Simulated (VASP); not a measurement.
# Geometry relaxation, with input and output: SbW₂

SbW₂ (Fm-3m, 3 atoms in the cell), computed with Kohn-Sham DFT of a periodic cell, PBEsol, VASP PAW PBE potentials, recommended, no spin polarisation (VASP 6.6.1).

The structure was built on a prototype by a generator; it need not be a known phase.

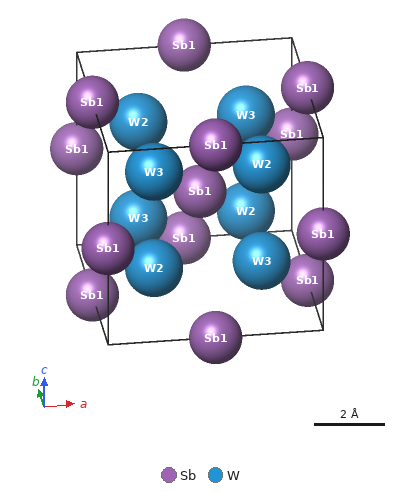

**Figure 1.** The structure as given in the input (spheres-only view of the cell 4 times as large as that of the calculation, set on its symmetry axes, seen at an oblique angle; atoms are numbered from 1 in the order of the input).

**Summary**

- outcome: converged
- space group (tolerance 0.01 Å): Fm-3m (225)
- electrons treated: 33
- free energy: −27.6482 eV
- Fermi energy: 9.155 eV
- gap on the k-point mesh: none (metallic)
- pressure: −5.27 GPa
- final volume: 61.51 Å³
- largest force (length of the vector): under 0.001 eV/Å
- hardware: 1 thread of Intel Xeon (Granite Rapids), 64 GiB of memory available, shared host
- wall time: 18 s
- peak memory: 0.21 GiB

**Notes**

The input already met the tolerances, so nothing moved. Spin–orbit coupling is left out, which matters for W. The cell is under a tension of 5.3 GPa at this level, so it is not at its volume of zero pressure.

**Notes**

Spin–orbit coupling is left out, which matters for W. The cell is under a tension of 5.3 GPa at this level, so it is not at its volume of zero pressure.

**INCAR**
```
ALGO = Fast
EDIFF = 1E-6
EDIFFG = -0.005
ENCUT = 520
GGA = PS
IBRION = 2
ISIF = 2
ISMEAR = 1
LASPH = True
LCHARG = False
LREAL = False
LWAVE = False
NELM = 80
NSW = 40
PREC = Accurate
SIGMA = 0.1
```

**KPOINTS**
```
k-points
0
Gamma
  7 7 7
```

**POSCAR**
```
SbW2
1.0
    0.0000000000      3.1330100000      3.1330100000
    3.1330100000      0.0000000000      3.1330100000
    3.1330100000      3.1330100000      0.0000000000
Sb W
1 2
Direct
    0.5000000000      0.5000000000      0.5000000000
    0.2500000000      0.2500000000      0.2500000000
    0.7500000000      0.7500000000      0.7500000000
```

Launched with:
```bash
mpirun -np 1 vasp_std > vasp.out
```

**OSZICAR**
```
N       E                     dE             d eps       ncg     rms          rms(c)
DAV:   1     0.341619770726E+03    0.34162E+03   -0.19169E+04   880   0.168E+03
DAV:   2    -0.142462145036E+02   -0.35587E+03   -0.34787E+03   908   0.485E+02
DAV:   3    -0.284352832170E+02   -0.14189E+02   -0.13617E+02  1044   0.904E+01
DAV:   4    -0.288411695366E+02   -0.40589E+00   -0.39700E+00  1092   0.142E+01
DAV:   5    -0.288538152382E+02   -0.12646E-01   -0.12628E-01  1012   0.197E+00    0.214E+01
RMM:   6    -0.276971937956E+02    0.11566E+01   -0.31951E+00   800   0.118E+01    0.832E+00
RMM:   7    -0.276730916877E+02    0.24102E-01   -0.21881E+00   849   0.781E+00    0.144E+00
RMM:   8    -0.276573350776E+02    0.15757E-01   -0.47252E-01   802   0.469E+00    0.207E+00
RMM:   9    -0.276470545110E+02    0.10281E-01   -0.87025E-02   883   0.185E+00    0.756E-02
RMM:  10    -0.276489752032E+02   -0.19207E-02   -0.22398E-02   928   0.772E-01    0.279E-01
RMM:  11    -0.276483951275E+02    0.58008E-03   -0.29542E-03   857   0.387E-01    0.177E-01
RMM:  12    -0.276481319527E+02    0.26317E-03   -0.24304E-03   838   0.303E-01    0.112E-02
RMM:  13    -0.276481717042E+02   -0.39751E-04   -0.41440E-04  1073   0.131E-01    0.741E-03
RMM:  14    -0.276481794603E+02   -0.77561E-05   -0.76510E-05   828   0.440E-02    0.207E-02
RMM:  15    -0.276481773048E+02    0.21555E-05   -0.17643E-05   772   0.265E-02    0.733E-03
RMM:  16    -0.276481776005E+02   -0.29573E-06   -0.53934E-06   648   0.119E-02
   1 F= -.27648178E+02 E0= -.27648091E+02  d E =-.276482E+02
```

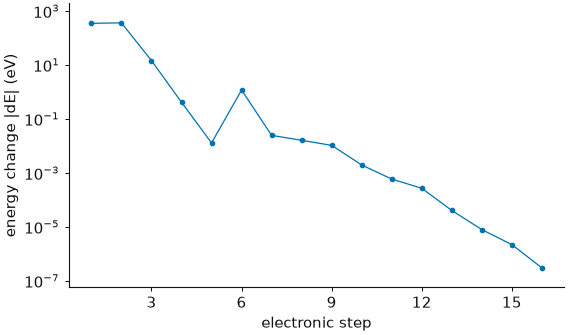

**Figure 2.** Convergence of the self-consistent field: energy change |dE| against the electronic step. It takes 16 electronic steps. The density is held fixed in the first few steps, and dE rises again when its update begins.

**Parts of OUTCAR**
```
EDIFF = 1E-6
   EDIFFG = -0.005
   ENCUT = 520
   GGA = PS
   IBRION = 2
   ISIF = 2
   ISMEAR = 1
   LASPH = True
   LREAL = False
   NELM = 80
   NSW = 40
   PREC = Accurate

 ion  position               nearest neighbor table
   1  0.500  0.500  0.500-   2 2.71   2 2.71   2 2.71   3 2.71   3 2.71   3 2.71   3 2.71   2 2.71

   2  0.250  0.250  0.250-   1 2.71   1 2.71   1 2.71   1 2.71   3 3.13   3 3.13   3 3.13   3 3.13
                             3 3.13   3 3.13
   3  0.750  0.750  0.750-   1 2.71   1 2.71   1 2.71   1 2.71   2 3.13   2 3.13   2 3.13   2 3.13
                             2 3.13   2 3.13

  LATTYP: Found a face centered cubic cell.
 ALAT       =     6.2660200000

  Lattice vectors:

 A1 = (   0.0000000000,   3.1330100000,   3.1330100000)
 A2 = (   3.1330100000,   0.0000000000,   3.1330100000)
 A3 = (   3.1330100000,   3.1330100000,   0.0000000000)

Analysis of symmetry for initial positions (statically):
=====================================================================
 Subroutine PRICEL returns:
 Original cell was already a primitive cell.

 Routine SETGRP: Setting up the symmetry group for a
 face centered cubic supercell.

 Subroutine GETGRP returns: Found 48 space group operations
 (whereof 48 operations were pure point group operations)
 out of a pool of 48 trial point group operations.

The static configuration has the point symmetry O_h .

Analysis of symmetry for dynamics (positions and initial velocities):
=====================================================================
 Subroutine PRICEL returns:
 Original cell was already a primitive cell.

 Routine SETGRP: Setting up the symmetry group for a
 face centered cubic supercell.

 Subroutine GETGRP returns: Found 48 space group operations
 (whereof 48 operations were pure point group operations)
 out of a pool of 48 trial point group operations.

The dynamic configuration has the point symmetry O_h .

 Subroutine INISYM returns: Found 48 space group operations
 (whereof 48 operations are pure point group operations),
 and found     1 'primitive' translations

----------------------------------------------------------------------------------------

                                     Primitive cell

  volume of cell :      61.5057

  direct lattice vectors                    reciprocal lattice vectors
     0.000000000  3.133010000  3.133010000    -0.159590937  0.159590937  0.159590937
     3.133010000  0.000000000  3.133010000     0.159590937 -0.159590937  0.159590937
     3.133010000  3.133010000  0.000000000     0.159590937  0.159590937 -0.159590937

  length of vectors
     4.430745233  4.430745233  4.430745233     0.276419610  0.276419610  0.276419610

  position of ions in fractional coordinates (direct lattice)
     0.500000000  0.500000000  0.500000000
     0.250000000  0.250000000  0.250000000
     0.750000000  0.750000000  0.750000000

  ion indices of the primitive-cell ions
   primitive index   ion index
                 1           1
                 2           2
                 3           3

----------------------------------------------------------------------------------------

 KPOINTS: k-points

Automatic generation of k-mesh.
 Grid dimensions read from file:
 generate k-points for:    7    7    7

 Generating k-lattice:

  Cartesian coordinates                     Fractional coordinates (reciprocal lattice)
    -0.022798705  0.022798705  0.022798705     0.142857143  0.000000000  0.000000000
     0.022798705 -0.022798705  0.022798705     0.000000000  0.142857143  0.000000000
     0.022798705  0.022798705 -0.022798705     0.000000000  0.000000000  0.142857143

  Length of vectors
     0.039488516  0.039488516  0.039488516

  Shift w.r.t. Gamma in fractional coordinates (k-lattice)
     0.000000000  0.000000000  0.000000000

 Subroutine IBZKPT returns following result:
 ===========================================

 Found     20 irreducible k-points:

 Following reciprocal coordinates:
            Coordinates               Weight
  0.000000  0.000000  0.000000      1.000000
  0.142857  0.000000  0.000000      8.000000
  0.285714  0.000000  0.000000      8.000000
  0.428571  0.000000  0.000000      8.000000
  0.142857  0.142857  0.000000      6.000000
  0.285714  0.142857  0.000000     24.000000
  0.428571  0.142857  0.000000     24.000000
 -0.428571  0.142857  0.000000     24.000000
 -0.285714  0.142857  0.000000     24.000000
 -0.142857  0.142857  0.000000     12.000000
  0.285714  0.285714  0.000000      6.000000
  0.428571  0.285714  0.000000     24.000000
 -0.428571  0.285714  0.000000     24.000000
 -0.285714  0.285714  0.000000     12.000000
  0.428571  0.428571  0.000000      6.000000
 -0.428571  0.428571  0.000000     12.000000
  0.428571  0.285714  0.142857     24.000000
 -0.428571  0.285714  0.142857     48.000000
 -0.428571  0.428571  0.142857     24.000000
 -0.285714  0.428571  0.142857     24.000000
   k-points           NKPTS =     20   k-points in BZ     NKDIM =     20   number of bands    NBANDS=     20
   number of dos      NEDOS =    301   number of ions     NIONS =      3
   total plane-waves  NPLWV =  46656
   dimension x,y,z NGX =    36 NGY =   36 NGZ =   36
   dimension x,y,z NGXF=    72 NGYF=   72 NGZF=   72
   ions per type =               1   2
   NGX,Y,Z   is equivalent  to a cutoff of  13.51, 13.51, 13.51 a.u.
   NGXF,Y,Z  is equivalent  to a cutoff of  27.02, 27.02, 27.02 a.u.
 SYSTEM =  unknown system
   PREC   = accura    normal or accurate (medium, high low for compatibility)
   ISTART =      0    job   : 0-new  1-cont  2-samecut
   ICHARG =      2    charge: 1-file 2-atom 10-const
   ISPIN  =      1    spin polarized calculation?
   LNONCOLLINEAR =      F non collinear calculations
   LSORBIT =      F    spin-orbit coupling
   LASPH  =      T    aspherical Exc in radial PAW
   ENCUT  =  520.0 eV  38.22 Ry    6.18 a.u.   8.24  8.24  8.24*2*pi/ulx,y,z
   NELM   =     80;   NELMIN=  2; NELMDL= -5     # of ELM steps
   EDIFF  = 0.1E-05   stopping-criterion for ELM
   LREAL  =      F    real-space projection
   EDIFFG = -.5E-02   stopping-criterion for IOM
   NSW    =     40    number of steps for IOM
   IBRION =      2    ionic relax: 0-MD 1-quasi-New 2-CG
   NFREE  =      1    steps in history (QN), initial steepest desc. (CG)
   ISIF   =      2    stress and relaxation
   ISYM   =      2    0-nonsym 1-usesym 2-fastsym
   POTIM  = 0.5000    time-step for ionic-motion
   TEBEG  =    0.0;   TEEND  =   0.0 temperature during run
   PSTRESS=    0.0 pullay stress
   NELECT =      33.0000    total number of electrons
   NUPDOWN=      -1.0000    fix difference up-down
   EMIN   =  10.00;   EMAX   =-10.00  energy-range for DOS
   EFERMI =   0.00;   METHOD = LEGACY
   ISMEAR =     1;   SIGMA  =   0.10  broadening in eV -4-tet -1-fermi 0-gaus
   EFERMI_NEDOS =   21; number of points for ismear=-14 and -15
   IALGO  =     68    algorithm
   IMIX   =      4    mixing-type and parameters
     AMIX     =   0.40;   BMIX     =  1.00
     AMIX_MAG =   1.60;   BMIX_MAG =  1.00
  volume/ion in A,a.u.               =      20.50       138.35
  Fermi-wavevector in a.u.,A,eV,Ry     =   1.330274  2.513853 24.077255  1.769628
  Thomas-Fermi vector in A             =   2.459373
   LORBIT       =      0    0 simple, 1 ext, 2 COOP (PROOUT), +10 PAW based schemes
   GGA     = PS    functional components
   LHFCALC =     F    Hartree Fock is set to
   AEXX    =    0.0000 exact exchange contribution
   IVDW    =     0    specifies the selected vdW correction
   LEPSILON=     F    determine dielectric tensor
   LRPA    =     F    only Hartree local field effects (RPA)
 conjugate gradient relaxation of ions
 non-spin polarized calculation
 RMM-DIIS sequential band-by-band and
 Methfessel and Paxton  Order N= 1 SIGMA  =   0.10
  energy-cutoff  :      520.00
  volume of cell :       61.51
 maximum number of plane-waves:      1673
 NGX is ok and might be reduce to    36
   NGX = 17   NGY = 17   NGZ = 17

 number of electron      33.0000001 magnetization

 Free energy of the ion-electron system (eV)
  ---------------------------------------------------
  ext. energy  EPLUGINS =         0.00000000
  ---------------------------------------------------
  free energy    TOTEN  =       -27.64817760 eV

  energy without entropy =      -27.64791924  energy(sigma->0) =      -27.64809148

 E-fermi :   9.1547     XC(G=0): -11.8689

 val. band max:        9.1408518031   @ k =  -0.4286   0.1429   0.0000
 cond. band min:       9.1678103148   @ k =   0.2857   0.2857   0.0000
 fundamental gap:      0.0269585117
 Fermi energy:         9.1546792868

 k-point     1 :       0.0000    0.0000    0.0000
  band No.  band energies     occupation
      1     -64.8782      2.00000
      2     -64.8481      2.00000
      3     -29.1713      2.00000
      4     -29.1713      2.00000
      5     -29.1713      2.00000
      6     -28.9835      2.00000
      7     -28.9835      2.00000
      8     -28.9835      2.00000
      9      -3.0721      2.00000
     10       4.1101      2.00000
     11       4.1101      2.00000
     12       4.1101      2.00000
     13       6.1445      2.00000
     14       6.1445      2.00000
     15       9.9566     -0.00000
     16      10.8153     -0.00000
     17      10.8159     -0.00000
     18      10.8409     -0.00000
     19      13.6352      0.00000
     20      13.6912      0.00000

 k-point     2 :       0.1429    0.0000    0.0000
  band No.  band energies     occupation
      1     -64.8767      2.00000
      2     -64.8495      2.00000
      3     -29.1654      2.00000
      4     -29.1626      2.00000
      5     -29.1626      2.00000
      6     -28.9950      2.00000
      7     -28.9934      2.00000
      8     -28.9934      2.00000
      9      -2.8646      2.00000
     10       3.8746      2.00000
     11       4.2415      2.00000
     12       4.2415      2.00000
     13       6.3012      2.00000
     14       6.3012      2.00000
     15      10.1762     -0.00000
     16      10.4759     -0.00000
     17      10.5102     -0.00000
     18      10.6310     -0.00000
     19      11.5661      0.00000
     20      11.7917      0.00000

 k-point     3 :       0.2857    0.0000    0.0000
  band No.  band energies     occupation
      1     -64.8725      2.00000
      2     -64.8535      2.00000
      3     -29.1466      2.00000
      4     -29.1381      2.00000
      5     -29.1381      2.00000
      6     -29.0265      2.00000
      7     -29.0207      2.00000
      8     -29.0207      2.00000
      9      -2.3360      2.00000
     10       3.4149      2.00000
     11       4.5749      2.00000
     12       4.5749      2.00000
     13       6.7744      2.00000
     14       6.7744      2.00000
     15       9.0014      2.05237
     16       9.6470     -0.00000
     17       9.6473     -0.00000
     18       9.8608     -0.00000
     19      10.1455     -0.00000
     20      10.1477     -0.00000

 k-point     4 :       0.4286    0.0000    0.0000
  band No.  band energies     occupation
      1     -64.8663      2.00000
      2     -64.8595      2.00000
      3     -29.1138      2.00000
      4     -29.1020      2.00000
      5     -29.1020      2.00000
      6     -29.0694      2.00000
      7     -29.0591      2.00000
      8     -29.0591      2.00000
      9      -1.8200      2.00000
     10       3.0447      2.00000
     11       4.9006      2.00000
     12       4.9006      2.00000
     13       7.4983      2.00000
     14       7.4983      2.00000
     15       8.2890      2.00000
     16       8.5492      2.00000
     17       8.9384      2.00913
     18       8.9384      2.00913
     19       8.9842      2.03670
     20       8.9842      2.03670

 k-point     5 :       0.1429    0.1429    0.0000
  band No.  band energies     occupation
      1     -64.8763      2.00000
      2     -64.8499      2.00000
      3     -29.1782      2.00000
      4     -29.1782      2.00000
      5     -29.1283      2.00000
      6     -29.0331      2.00000
      7     -28.9785      2.00000
      8     -28.9785      2.00000
      9      -2.7970      2.00000
     10       3.6525      2.00000
     11       4.3787      2.00000
     12       4.3787      2.00000
     13       6.2390      2.00000
     14       6.4128      2.00000
     15      10.1039     -0.00000
     16      10.1050     -0.00000
     17      10.1164     -0.00000
     18      10.8141     -0.00000
     19      10.9380     -0.00000
     20      12.9085      0.00000

 [... the levels of 14 k-points are left out ...]

 k-point    20 :      -0.2857    0.4286    0.1429
  band No.  band energies     occupation
      1     -64.8635      2.00000
      2     -64.8622      2.00000
      3     -29.2283      2.00000
      4     -29.2079      2.00000
      5     -29.1130      2.00000
      6     -29.0545      2.00000
      7     -28.9623      2.00000
      8     -28.9472      2.00000
      9      -1.3432      2.00000
     10       3.2438      2.00000
     11       3.7659      2.00000
     12       5.6325      2.00000
     13       6.4804      2.00000
     14       7.2867      2.00000
     15       7.3933      2.00000
     16       8.7356      2.00000
     17       8.9230      2.00505
     18       9.5547     -0.00000
     19       9.7310     -0.00000
     20      10.0955     -0.00000

------------------------ aborting loop because EDIFF is reached ----------------------------------------

  FORCE on cell =-STRESS in cart. coord.  units (eV):
  Direction    XX          YY          ZZ          XY          YZ          ZX
  --------------------------------------------------------------------------------------
  -------------------------------------------------------------------------------------
  Total       -2.0238746     -2.0238746     -2.0238746     -0.0000000      0.0000000      0.0000000
  in kB      -52.7204174    -52.7204174    -52.7204174     -0.0000000      0.0000000      0.0000000
  external PRESSURE =     -52.7204174 kB  Pullay stress =       0.0000000 kB

 VOLUME and BASIS-vectors are now :
 -----------------------------------------------------------------------------
  energy-cutoff  :      520.00
  volume of cell :       61.51
      direct lattice vectors                 reciprocal lattice vectors
     0.000000000  3.133010000  3.133010000    -0.159590937  0.159590937  0.159590937
     3.133010000  0.000000000  3.133010000     0.159590937 -0.159590937  0.159590937
     3.133010000  3.133010000  0.000000000     0.159590937  0.159590937 -0.159590937

 POSITION                                       TOTAL-FORCE (eV/Angst)
 -----------------------------------------------------------------------------------
      3.13301      3.13301      3.13301         0.000000     -0.000000     -0.000000
      1.56651      1.56651      1.56651         0.000000      0.000000      0.000000
      4.69951      4.69951      4.69951        -0.000000     -0.000000     -0.000000
 -----------------------------------------------------------------------------------
    total drift:                                0.000000      0.000000      0.000000

  FREE ENERGIE OF THE ION-ELECTRON SYSTEM (eV)
  ---------------------------------------------------
  free  energy   TOTEN  =       -27.6481776005 eV

  energy  without entropy=      -27.6479192409  energy(sigma->0) =      -27.64809148

 reached required accuracy - stopping structural energy minimisation
```

**CONTCAR**
```
SbW2
   1.00000000000000
     0.0000000000000000    3.1330100000000001    3.1330100000000001
     3.1330100000000001    0.0000000000000000    3.1330100000000001
     3.1330100000000001    3.1330100000000001    0.0000000000000000
  Sb              W
     1     2
Direct
     0.5000000000000000    0.5000000000000000    0.5000000000000000
     0.2500000000000000    0.2500000000000000    0.2500000000000000
     0.7500000000000000    0.7500000000000000    0.7500000000000000

  0.00000000E+00  0.00000000E+00  0.00000000E+00
  0.00000000E+00  0.00000000E+00  0.00000000E+00
  0.00000000E+00  0.00000000E+00  0.00000000E+00
```

A second look at the settings:

The output of the VASP run above holds a warning:

```
Your highest band is occupied at some k-points! Unless you are
performing a calculation for an insulator or semiconductor, without
unoccupied bands, you have included TOO FEW BANDS!! Please increase
the parameter NBANDS in file INCAR to ensure that the highest band
is unoccupied at all k-points. It is always recommended to include
a few unoccupied bands to accelerate the convergence of
molecular-dynamics runs (even for insulators or semiconductors),
since the presence of unoccupied bands improves wavefunction
prediction and helps to suppress 'band-crossings'.
```

With 20 bands the highest one wasn't always empty. A run without an empty band can't tell whether further states should be occupied, and if they should, its results are off.

So the calculation was run again with this line in the INCAR, and nothing else changed:

```
NBANDS = 28
```

The warning no longer appears.

|  | first run | second run |
| --- | --- | --- |
| energy per atom, σ → 0 (eV) | -9.2160 | -9.2160 |
| pressure (GPa) | -5.27 | -5.24 |

Here the values hardly move, which could only be known by checking.

Both runs used VASP 6.6.1, the later one in a build with local bug fixes. The second took 19 s on one core of an Intel Xeon 6975P-C, on a shared host.
